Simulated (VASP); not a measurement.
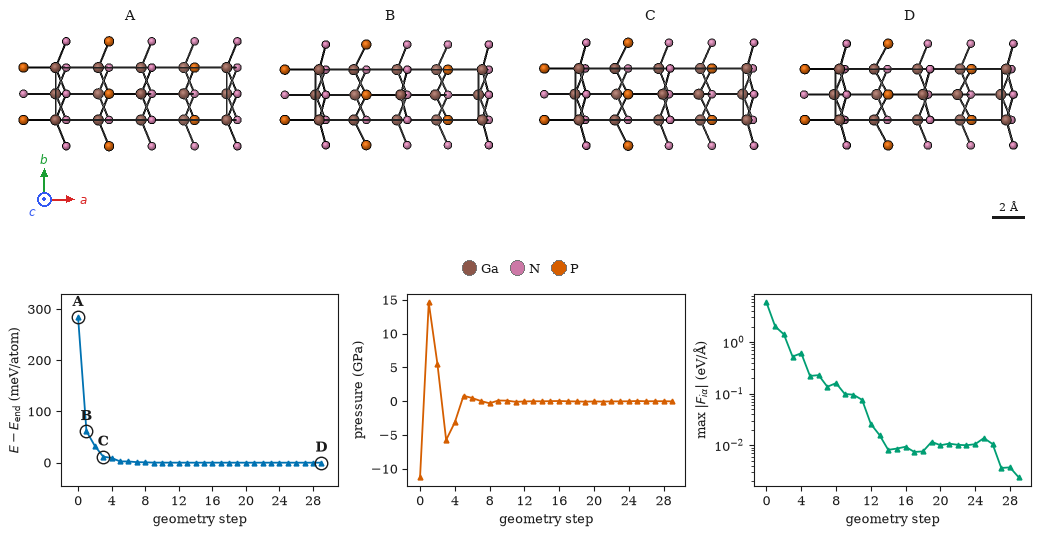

Frames of a relaxation of a crystal of Ga4PN3 (a generated structure, set up in Cm), marked on the history of the run. Style: ball-and-stick. Shown: the conventional cell (2 times the calculation's cell), along the c axis. Lengths and directions refer to the drawn axes.

The run lets cell and atoms move.

Theory: Kohn-Sham DFT of a periodic cell, LDA, VASP PAW LDA potentials, recommended (VASP).

Input file:
```
PREC = Accurate ; ENCUT = 300
EDIFF = 1E-7 ; ISMEAR = 0
SIGMA = 0.02 ; LREAL = False
LASPH = True ; NELM = 60
ALGO = Normal ; ISIF = 3
LWAVE = False ; LCHARG = False
GGA = CA ; IBRION = 2
NSW = 40 ; EDIFFG = -0.005
KPAR = 2
```

Launched with:
```bash
cat potpaw_LDA.64/Ga_d/POTCAR potpaw_LDA.64/N/POTCAR potpaw_LDA.64/P/POTCAR > POTCAR
mpirun -np 2 vasp_std > vasp.out
```

> What happens along the run?

After 29 geometry steps the energy has fallen by 285 meV per atom. The largest force component goes from 5.9 to 0.0024 eV/Å. The pressure goes from −11.24 to −0.01 GPa. The largest moves relative to the cell, 0.27 Å, are those of Ga atoms. By element the largest moves are Ga 0.27 Å, N 0.10 Å, P 0.05 Å. The drawn cell changes as follows: a 11.124 → 10.839 Å (−2.6 %), b 3.354 → 3.255 Å (−2.9 %), c 5.809 → 5.645 Å (−2.8 %), β 100.0° → 100.3°; the volume changes by −8.2 %. Some distances before and after: Ga–P 2.054 → 2.224 Å, Ga–N 2.054 → 1.890 Å, Ga–N 2.054 → 1.919 Å, Ga–P 2.054 → 2.188 Å. Among the angles between lasting bonds that change: P–Ga–P 109.5° → 96.6°, Ga–P–Ga 109.5° → 96.6°, N–Ga–N 109.5° → 120.8°. The space group stays Cm (No. 8). From step 0 to 1: a Ga atom moves most (0.27 Å), volume −12.9 %, energy −223 meV per atom. From step 1 to 3: an N atom moves most (0.07 Å), volume +8.4 %, energy −49.9 meV per atom. From step 3 to 29: a Ga atom moves most (0.05 Å), volume −2.7 %, energy −11.7 meV per atom.

| step | E − E(0), meV/atom | largest force component, eV/Å | pressure, GPa | volume, Å³/atom |
| --- | --- | --- | --- | --- |
| 0 | 0.00 | 5.8638 | -11.24 | 13.339 |
| 1 | -222.99 | 2.0133 | 14.62 | 11.613 |
| 2 | -251.86 | 1.4131 | 5.50 | 12.027 |
| 3 | -272.86 | 0.5238 | -5.73 | 12.585 |
| 4 | -275.25 | 0.6087 | -3.11 | 12.444 |
| 5 | -282.09 | 0.2207 | 0.82 | 12.205 |
| 6 | -282.15 | 0.2285 | 0.48 | 12.224 |
| 7 | -283.52 | 0.1361 | 0.03 | 12.249 |
| 8 | -283.82 | 0.1602 | -0.30 | 12.267 |
| 9 | -284.43 | 0.0989 | 0.12 | 12.242 |
| 10 | -284.43 | 0.0953 | 0.09 | 12.243 |
| 11 | -284.51 | 0.0758 | -0.08 | 12.251 |
| 12 | -284.53 | 0.0259 | -0.02 | 12.248 |
| 13 | -284.54 | 0.0158 | 0.01 | 12.246 |
| 14 | -284.54 | 0.0081 | -0.01 | 12.247 |
| 15 | -284.54 | 0.0086 | 0.02 | 12.246 |
| 16 | -284.54 | 0.0093 | 0.04 | 12.245 |
| 17 | -284.54 | 0.0074 | 0.00 | 12.247 |
| 18 | -284.54 | 0.0076 | -0.02 | 12.248 |
| 19 | -284.54 | 0.0117 | -0.06 | 12.250 |
| 20 | -284.54 | 0.0100 | -0.02 | 12.249 |
| 21 | -284.54 | 0.0107 | -0.05 | 12.249 |
| 22 | -284.54 | 0.0102 | -0.02 | 12.249 |
| 23 | -284.55 | 0.0100 | -0.01 | 12.248 |
| 24 | -284.55 | 0.0105 | 0.00 | 12.247 |
| 25 | -284.55 | 0.0138 | 0.04 | 12.245 |
| 26 | -284.55 | 0.0106 | 0.00 | 12.247 |
| 27 | -284.55 | 0.0036 | 0.01 | 12.247 |
| 28 | -284.55 | 0.0037 | 0.01 | 12.247 |
| 29 | -284.55 | 0.0024 | -0.01 | 12.247 |

Timing: the LDA cell relaxation behind this (8 atoms in its input) took 5.7 min (wall time) on 2 MPI ranks of Intel Xeon Platinum 8259CL (Skylake/Cascade Lake). The host was shared with other jobs, which can slow a run.

Checking the settings:

There is a fault in the input of the VASP run above. ENCUT = 300 eV lies below the default cutoff (ENMAX) of the N potential. An incomplete basis shows most in the stress, where it acts as a false pressure (Pulay stress), and so also in a relaxed cell. The usual choice for stresses is about 1.3 times the largest ENMAX.

So the calculation was run again with this line in the INCAR, and nothing else changed:

```
ENCUT = 520
```

|  | first run | second run |
| --- | --- | --- |
| relaxed volume per atom (Å³) | 12.25 | 12.99 |
| relaxed length of the first cell vector (Å) | 3.255 | 3.320 |
| relaxed length of the second cell vector (Å) | 5.659 | 5.765 |
| relaxed length of the third cell vector (Å) | 5.645 | 5.764 |

With the change the relaxed volume per atom grows by 0.74 Å³ (6.0 %). As far as this setting goes, the second run's values are the better ones. The other settings and the input cell are as before, and weren't tested. The table's cell vectors are those of the input file, which needn't be the axes named or drawn above.

Both runs used VASP 6.6.1, the later one in a build with local bug fixes that don't change this comparison. The second took 9.7 min on one core of an Intel Xeon 6975P-C, on a shared host.
